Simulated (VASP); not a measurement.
## Geometry relaxation of Mo (part 2 of 2)

The same run, continued: Mo (Im-3m, 1 atom in the cell); Kohn-Sham DFT of a periodic cell, PBE, VASP PAW PBE potentials, recommended, no spin polarisation (VASP 6.6.1); cutoff 200 eV, 18×18×18 k-mesh, Gaussian smearing of 0.1 eV. The structure derives from an entry of the Crystallography Open Database.

Geometry of the input (Å; fractional positions):
```
-1.5155  1.5155  1.5155
1.5155  -1.5155  1.5155
1.5155  1.5155  -1.5155
Mo 0.0000  0.0000  0.0000
```

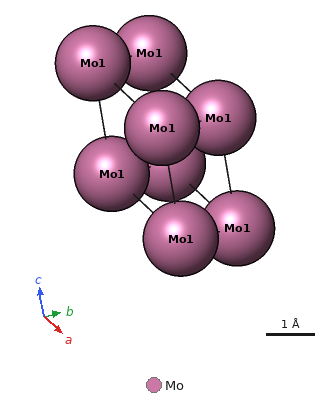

Fig. 1: The geometry at step 3, counting from 0 (spheres-only view of the cell of the calculation, seen at an oblique angle; atoms are numbered from 1 in the order of the input).

Parts of OUTCAR, continued:
```
--------------------------------------- Ionic step        2  -------------------------------------------

 number of electron      13.9999991 magnetization

------------------------ aborting loop because EDIFF is reached ----------------------------------------

  FORCE on cell =-STRESS in cart. coord.  units (eV):
  Direction    XX          YY          ZZ          XY          YZ          ZX
  --------------------------------------------------------------------------------------
  -------------------------------------------------------------------------------------
  Total       39.8142723     39.8142723     39.8142723     -0.0000000      0.0000000     -0.0000000
  in kB     8580.8329624   8580.8329624   8580.8329624     -0.0000000      0.0000000     -0.0000000
  external PRESSURE =    8580.8329624 kB  Pullay stress =       0.0000000 kB

 VOLUME and BASIS-vectors are now :
 -----------------------------------------------------------------------------
  energy-cutoff  :      200.00
  volume of cell :        7.43
      direct lattice vectors                 reciprocal lattice vectors
    -1.229475772  1.229475772  1.229475772     0.000000000  0.406677391  0.406677391
     1.229475772 -1.229475772  1.229475772     0.406677391  0.000000000  0.406677391
     1.229475772  1.229475772 -1.229475772     0.406677391  0.406677391  0.000000000

 POSITION                                       TOTAL-FORCE (eV/Angst)
 -----------------------------------------------------------------------------------
      1.22948      1.22948     -1.22948        -0.000000      0.000000     -0.000000
 -----------------------------------------------------------------------------------
    total drift:                                0.000000      0.000000     -0.000000

  FREE ENERGIE OF THE ION-ELECTRON SYSTEM (eV)
  ---------------------------------------------------
  free  energy   TOTEN  =         0.4564828768 eV

  energy  without entropy=        0.4593427073  energy(sigma->0) =        0.45791279

--------------------------------------- Ionic step        3  -------------------------------------------

 number of electron      14.0000049 magnetization

------------------------ aborting loop because EDIFF is reached ----------------------------------------

  FORCE on cell =-STRESS in cart. coord.  units (eV):
  Direction    XX          YY          ZZ          XY          YZ          ZX
  --------------------------------------------------------------------------------------
  -------------------------------------------------------------------------------------
  Total       -0.6006871     -0.6006871     -0.6006871      0.0000000     -0.0000000      0.0000000
  in kB      -72.2161189    -72.2161189    -72.2161189      0.0000000     -0.0000000      0.0000000
  external PRESSURE =     -72.2161189 kB  Pullay stress =       0.0000000 kB

 VOLUME and BASIS-vectors are now :
 -----------------------------------------------------------------------------
  energy-cutoff  :      200.00
  volume of cell :       13.33
      direct lattice vectors                 reciprocal lattice vectors
    -1.493556239  1.493556239  1.493556239     0.000000000  0.334771458  0.334771458
     1.493556239 -1.493556239  1.493556239     0.334771458  0.000000000  0.334771458
     1.493556239  1.493556239 -1.493556239     0.334771458  0.334771458  0.000000000

 POSITION                                       TOTAL-FORCE (eV/Angst)
 -----------------------------------------------------------------------------------
     -1.49356      1.49356      1.49356        -0.000000      0.000000      0.000000
 -----------------------------------------------------------------------------------
    total drift:                               -0.000000     -0.000000      0.000000

  FREE ENERGIE OF THE ION-ELECTRON SYSTEM (eV)
  ---------------------------------------------------
  free  energy   TOTEN  =       -10.5523699724 eV

  energy  without entropy=      -10.5497166090  energy(sigma->0) =      -10.55104329

--------------------------------------- Ionic step        4  -------------------------------------------

 number of electron      14.0000042 magnetization

------------------------ aborting loop because EDIFF is reached ----------------------------------------

  FORCE on cell =-STRESS in cart. coord.  units (eV):
  Direction    XX          YY          ZZ          XY          YZ          ZX
  --------------------------------------------------------------------------------------
  -------------------------------------------------------------------------------------
  Total       -0.0250065     -0.0250065     -0.0250065      0.0000000     -0.0000000      0.0000000
  in kB       -3.0301668     -3.0301668     -3.0301668      0.0000000     -0.0000000      0.0000000
  external PRESSURE =      -3.0301668 kB  Pullay stress =       0.0000000 kB

 VOLUME and BASIS-vectors are now :
 -----------------------------------------------------------------------------
  energy-cutoff  :      200.00
  volume of cell :       13.22
      direct lattice vectors                 reciprocal lattice vectors
    -1.489631214  1.489631214  1.489631214     0.000000000  0.335653547  0.335653547
     1.489631214 -1.489631214  1.489631214     0.335653547  0.000000000  0.335653547
     1.489631214  1.489631214 -1.489631214     0.335653547  0.335653547  0.000000000

 POSITION                                       TOTAL-FORCE (eV/Angst)
 -----------------------------------------------------------------------------------
      1.48963      1.48963     -1.48963         0.000000     -0.000000      0.000000
 -----------------------------------------------------------------------------------
    total drift:                                0.000000      0.000000     -0.000000

  FREE ENERGIE OF THE ION-ELECTRON SYSTEM (eV)
  ---------------------------------------------------
  free  energy   TOTEN  =       -10.5548452409 eV

  energy  without entropy=      -10.5521023966  energy(sigma->0) =      -10.55347382

--------------------------------------- Ionic step        5  -------------------------------------------

 number of electron      14.0000041 magnetization

------------------------ aborting loop because EDIFF is reached ----------------------------------------

  FORCE on cell =-STRESS in cart. coord.  units (eV):
  Direction    XX          YY          ZZ          XY          YZ          ZX
  --------------------------------------------------------------------------------------
  -------------------------------------------------------------------------------------
  Total        0.0500575      0.0500575      0.0500575     -0.0000000     -0.0000000     -0.0000000
  in kB        6.0720577      6.0720577      6.0720577     -0.0000000     -0.0000000     -0.0000000
  external PRESSURE =       6.0720577 kB  Pullay stress =       0.0000000 kB

 VOLUME and BASIS-vectors are now :
 -----------------------------------------------------------------------------
  energy-cutoff  :      200.00
  volume of cell :       13.21
      direct lattice vectors                 reciprocal lattice vectors
    -1.489114349  1.489114349  1.489114349     0.000000000  0.335770050  0.335770050
     1.489114349 -1.489114349  1.489114349     0.335770050  0.000000000  0.335770050
     1.489114349  1.489114349 -1.489114349     0.335770050  0.335770050  0.000000000

 POSITION                                       TOTAL-FORCE (eV/Angst)
 -----------------------------------------------------------------------------------
     -0.00000      0.00000      0.00000         0.000000      0.000000      0.000000
 -----------------------------------------------------------------------------------
    total drift:                               -0.000000      0.000000      0.000000

  FREE ENERGIE OF THE ION-ELECTRON SYSTEM (eV)
  ---------------------------------------------------
  free  energy   TOTEN  =       -10.5548333836 eV

  energy  without entropy=      -10.5520787446  energy(sigma->0) =      -10.55345606

--------------------------------------- Ionic step        6  -------------------------------------------

 number of electron      14.0000046 magnetization

------------------------ aborting loop because EDIFF is reached ----------------------------------------

  FORCE on cell =-STRESS in cart. coord.  units (eV):
  Direction    XX          YY          ZZ          XY          YZ          ZX
  --------------------------------------------------------------------------------------
  -------------------------------------------------------------------------------------
  Total       -0.3803435     -0.3803435     -0.3803435      0.0000000      0.0000000      0.0000000
  in kB      -45.8637901    -45.8637901    -45.8637901      0.0000000      0.0000000      0.0000000
  external PRESSURE =     -45.8637901 kB  Pullay stress =       0.0000000 kB

 VOLUME and BASIS-vectors are now :
 -----------------------------------------------------------------------------
  energy-cutoff  :      200.00
  volume of cell :       13.29
      direct lattice vectors                 reciprocal lattice vectors
    -1.492057497  1.492057497  1.492057497     0.000000000  0.335107729  0.335107729
     1.492057497 -1.492057497  1.492057497     0.335107729  0.000000000  0.335107729
     1.492057497  1.492057497 -1.492057497     0.335107729  0.335107729  0.000000000

 POSITION                                       TOTAL-FORCE (eV/Angst)
 -----------------------------------------------------------------------------------
     -0.00000      0.00000      0.00000         0.000000      0.000000      0.000000
 -----------------------------------------------------------------------------------
    total drift:                               -0.000000      0.000000      0.000000

  FREE ENERGIE OF THE ION-ELECTRON SYSTEM (eV)
  ---------------------------------------------------
  free  energy   TOTEN  =       -10.5538506564 eV

  energy  without entropy=      -10.5511627729  energy(sigma->0) =      -10.55250671

--------------------------------------- Ionic step        7  -------------------------------------------

 number of electron      14.0000042 magnetization

 Free energy of the ion-electron system (eV)
  ---------------------------------------------------
  ext. energy  EPLUGINS =         0.00000000
  ---------------------------------------------------
  free energy    TOTEN  =       -10.55485036 eV

  energy without entropy =      -10.55210338  energy(sigma->0) =      -10.55347687

 E-fermi :  15.5474     XC(G=0): -14.3595

 val. band max:       15.5427589499   @ k =  -0.3333   0.3889   0.2778
 cond. band min:      15.5572501213   @ k =   0.3889   0.1111   0.1111
 fundamental gap:      0.0144911714
 Fermi energy:        15.5474076187

 k-point     1 :       0.0000    0.0000    0.0000
  band No.  band energies     occupation
      1     -46.0629      2.00000
      2     -18.7249      2.00000
      3     -18.7249      2.00000
      4     -18.7249      2.00000
      5       7.8194      2.00000
      6      13.7358      2.00000
      7      13.7359      2.00000
      8      13.7359      2.00000
      9      17.4091      0.00000
     10      17.4091      0.00000
     11      30.6216      0.00000

 k-point     2 :       0.0556    0.0000    0.0000
  band No.  band energies     occupation
      1     -46.0482      2.00000
      2     -18.7710      2.00000
      3     -18.7334      2.00000
      4     -18.7244      2.00000
      5       7.9863      2.00000
      6      13.6366      2.00000
      7      13.7308      2.00000
      8      13.9151      2.00000
      9      17.2502      0.00000
     10      17.4106      0.00000
     11      30.7611      0.00000

 k-point     3 :       0.1111    0.0000    0.0000
  band No.  band energies     occupation
      1     -46.0058      2.00000
      2     -18.9772      2.00000
      3     -18.7933      2.00000
      4     -18.7228      2.00000
      5       8.4538      2.00000
      6      13.3629      2.00000
      7      13.6687      2.00000
      8      14.3907      2.00000
      9      16.9126      0.00000
     10      17.4235      0.00000
     11      31.1150      0.00000

 k-point     4 :       0.1667    0.0000    0.0000
  band No.  band energies     occupation
      1     -45.9402      2.00000
      2     -19.2755      2.00000
      3     -18.8787      2.00000
      4     -18.7196      2.00000
      5       9.1059      2.00000
      6      12.9739      2.00000
      7      13.5606      2.00000
      8      15.1658      2.00000
      9      16.6725      0.00000
     10      17.4684      0.00000
     11      31.4566      0.00000

 k-point     5 :       0.2222    0.0000    0.0000
  band No.  band energies     occupation
      1     -45.8586      2.00000
      2     -19.7279      2.00000
      3     -18.9867      2.00000
      4     -18.7190      2.00000
      5       9.6735      2.00000
      6      12.5364      2.00000
      7      13.5529      2.00000
      8      16.1938      0.00000
      9      16.6896      0.00000
     10      17.5548      0.00000
     11      31.3835      0.00000

 [... the levels of 18 k-points are left out ...]

 k-point    24 :       0.3889    0.1111   -0.0000
  band No.  band energies     occupation
      1     -45.5562      2.00000
      2     -20.8818      2.00000
      3     -19.4934      2.00000
      4     -18.7619      2.00000
      5       9.6077      2.00000
      6      11.4335      2.00000
      7      15.8352      0.00005
      8      17.4246      0.00000
      9      18.9534      0.00000
     10      22.2433      0.00000
     11      28.8325      0.00000

 [... further k-points ...]

------------------------ aborting loop because EDIFF is reached ----------------------------------------

  FORCE on cell =-STRESS in cart. coord.  units (eV):
  Direction    XX          YY          ZZ          XY          YZ          ZX
  --------------------------------------------------------------------------------------
  -------------------------------------------------------------------------------------
  Total       -0.0009272     -0.0009272     -0.0009272      0.0000000     -0.0000000      0.0000000
  in kB       -0.1123925     -0.1123925     -0.1123925      0.0000000     -0.0000000      0.0000000
  external PRESSURE =      -0.1123925 kB  Pullay stress =       0.0000000 kB

 VOLUME and BASIS-vectors are now :
 -----------------------------------------------------------------------------
  energy-cutoff  :      200.00
  volume of cell :       13.22
      direct lattice vectors                 reciprocal lattice vectors
    -1.489454148  1.489454148  1.489454148     0.000000000  0.335693449  0.335693449
     1.489454148 -1.489454148  1.489454148     0.335693449  0.000000000  0.335693449
     1.489454148  1.489454148 -1.489454148     0.335693449  0.335693449  0.000000000

 POSITION                                       TOTAL-FORCE (eV/Angst)
 -----------------------------------------------------------------------------------
     -0.00000      0.00000      0.00000         0.000000     -0.000000      0.000000
 -----------------------------------------------------------------------------------
    total drift:                               -0.000000     -0.000000      0.000000

  FREE ENERGIE OF THE ION-ELECTRON SYSTEM (eV)
  ---------------------------------------------------
  free  energy   TOTEN  =       -10.5548503562 eV

  energy  without entropy=      -10.5521033848  energy(sigma->0) =      -10.55347687

 reached required accuracy - stopping structural energy minimisation
```

CONTCAR:
```
Mo
   1.00000000000000
    -1.4894541481161436    1.4894541481161436    1.4894541481161436
     1.4894541481161436   -1.4894541481161436    1.4894541481161436
     1.4894541481161436    1.4894541481161436   -1.4894541481161436
  Mo
     1
Direct
     0.0000000000000000    0.0000000000000000    0.0000000000000000

  0.00000000E+00  0.00000000E+00  0.00000000E+00
```

Trajectory as extended XYZ (Å, eV, eV/Å), 7 frames, from step=0 to step=6:
```
1
Lattice="-1.5155 1.5155 1.5155 1.5155 -1.5155 1.5155 1.5155 1.5155 -1.5155" Properties=species:S:1:pos:R:3:forces:R:3 step=0 energy=-10.45452
Mo    0.0000    0.0000    0.0000    0.0000   0.0000   0.0000
1
Lattice="-1.2295 1.2295 1.2295 1.2295 -1.2295 1.2295 1.2295 1.2295 -1.2295" Properties=species:S:1:pos:R:3:forces:R:3 step=1 energy=0.45648
Mo    1.2295    1.2295   -1.2295    0.0000   0.0000   0.0000
1
Lattice="-1.4936 1.4936 1.4936 1.4936 -1.4936 1.4936 1.4936 1.4936 -1.4936" Properties=species:S:1:pos:R:3:forces:R:3 step=2 energy=-10.55237
Mo   -1.4936    1.4936    1.4936    0.0000   0.0000   0.0000
1
Lattice="-1.4896 1.4896 1.4896 1.4896 -1.4896 1.4896 1.4896 1.4896 -1.4896" Properties=species:S:1:pos:R:3:forces:R:3 step=3 energy=-10.55485
Mo    1.4896    1.4896   -1.4896    0.0000   0.0000   0.0000
1
Lattice="-1.4891 1.4891 1.4891 1.4891 -1.4891 1.4891 1.4891 1.4891 -1.4891" Properties=species:S:1:pos:R:3:forces:R:3 step=4 energy=-10.55483
Mo    0.0000    0.0000    0.0000    0.0000   0.0000   0.0000
1
Lattice="-1.4921 1.4921 1.4921 1.4921 -1.4921 1.4921 1.4921 1.4921 -1.4921" Properties=species:S:1:pos:R:3:forces:R:3 step=5 energy=-10.55385
Mo    0.0000    0.0000    0.0000    0.0000   0.0000   0.0000
1
Lattice="-1.4895 1.4895 1.4895 1.4895 -1.4895 1.4895 1.4895 1.4895 -1.4895" Properties=species:S:1:pos:R:3:forces:R:3 step=6 energy=-10.55485
Mo    0.0000    0.0000    0.0000    0.0000   0.0000   0.0000
```

Results in brief:

| quantity | value |
| --- | --- |
| outcome | converged |
| space group (tolerance 0.01 Å) | Im-3m (229) |
| electrons treated | 14 |
| free energy | −10.5549 eV |
| Fermi energy | 15.547 eV |
| gap on the k-point mesh | none (metallic) |
| pressure | −0.01 GPa |
| final volume | 13.22 Å³ |
| largest force (length of the vector) at the end | under 0.001 eV/Å |
| final cell | a = 2.580 Å, b = 2.580 Å, c = 2.580 Å, α = 109.47°, β = 109.47°, γ = 109.47° |
| hardware | 1 thread of AMD EPYC (Zen 5), 176 GiB of memory available, shared host |
| wall time | 22 s |
| peak memory | 0.08 GiB |

Notes:

The volume changed by more than 5 % on the plane waves of the start, so the result carries a basis error; a second relaxation from the end is advised.

Checking the settings:

A setting needs another look in the VASP run above. ENCUT = 200 eV lies below the default cutoff (ENMAX) of the Mo_sv potential. An incomplete basis shows most in the stress, where it acts as a false pressure (Pulay stress), and so also in a relaxed cell. The usual choice for stresses is about 1.3 times the largest ENMAX.

The run was repeated with this line in the INCAR, and nothing else changed:

```
ENCUT = 320
```

|  | first run | second run |
| --- | --- | --- |
| relaxed volume per atom (Å³) | 13.22 | 15.80 |
| relaxed length of the first cell vector (Å) | 2.580 | 2.738 |

With the change the relaxed volume per atom grows by 2.58 Å³ (20 %). As far as this setting goes, the second run's values are the better ones. But the second run ends far from its input cell, whose plane waves it kept, so it should be relaxed again from there. The other settings and the input cell are as before, and weren't tested.

Both runs used VASP 6.6.1, the later one in a build with local bug fixes that don't change this comparison. The second took 24 s on one core of an Intel Xeon 6975P-C, on a shared host.

The run was started with:

```sh
cat potpaw_PBE.64/Mo_sv/POTCAR > POTCAR
mpirun -np 1 vasp_std > vasp.out
```
